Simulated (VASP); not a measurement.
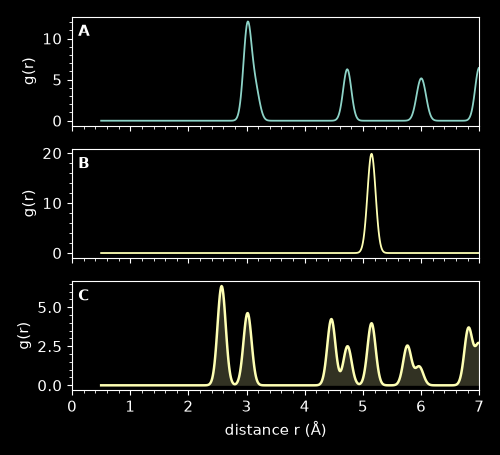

Calculated partial radial distribution functions of Al5C, each distance broadened by a Gaussian of σ = 0.07 Å. It is based on the geometry relaxed with VASP Kohn-Sham DFT of a periodic cell, PBE, VASP PAW PBE potentials, recommended (VASP 6.6.1); the starting structure was generated, so it need not be a known form of this composition.

Space group F-43m (No. 216). a = 7.289 Å, b = 7.289 Å, c = 7.289 Å, α = 90.00°, β = 90.00°, γ = 90.00°
```json
{"atom": "Al", "site": "4d", "symmetry": "-43m", "x": "0.2500", "y": "0.2500", "z": "0.7500"}
{"atom": "Al", "site": "16e", "symmetry": ".3m", "x": "0.6247", "y": "0.1247", "z": "0.8753"}
{"atom": "C", "site": "4a", "symmetry": "-43m", "x": "0.0000", "y": "0.0000", "z": "0.0000"}
```

> Assign each lettered curve to its atom pair.

panel A is Al–C (first distance 3.02 Å); panel B is C–C (first distance 5.15 Å); panel C is Al–Al (first distance 2.57–2.58 Å).

> Tabulate the first and second shells, merging distances less than 0.12 Å apart and averaging over sites.

| pair | first shell (Å) | neighbours in it | second shell (Å) | neighbours in the second |
| --- | --- | --- | --- | --- |
| Al–C | 3.02 | 2.4 C per Al | 3.16 | 0.8 |
| C–C | 5.15 | 12 C per C | beyond the range | – |
| Al–Al | 2.57–2.58 | 4.8 Al per Al | 3.02 | 4.8 |

Time and hardware: the PBE cell relaxation behind this (6 atoms in its input) took 1.8 min of wall time on one MPI rank of AMD EPYC 7571. Launch command: `mpirun -np 1 vasp_std > vasp.out`. The host was shared with other jobs, which can slow a run.

Follow-up:

There is a warning in the output of the VASP run above:

```
Your highest band is occupied at some k-points! Unless you are
performing a calculation for an insulator or semiconductor, without
unoccupied bands, you have included TOO FEW BANDS!! Please increase
the parameter NBANDS in file INCAR to ensure that the highest band
is unoccupied at all k-points. It is always recommended to include
a few unoccupied bands to accelerate the convergence of
molecular-dynamics runs (even for insulators or semiconductors),
since the presence of unoccupied bands improves wavefunction
prediction and helps to suppress 'band-crossings'.
```

With 13 bands the highest one wasn't always empty. A run without an empty band can't tell whether further states should be occupied, and if they should, its results are off.

So the calculation was run again with this line in the INCAR, and nothing else changed:

```
NBANDS = 19
```

The warning no longer appears.

|  | first run | second run |
| --- | --- | --- |
| relaxed length of the first cell vector (Å) | 5.154 | 5.153 |

Here the values hardly move, which could only be known by checking.

Both runs used VASP 6.6.1, the later one in a build with local bug fixes. The second took 54 s on one core of an Intel Xeon Platinum 8259CL, on a shared host.
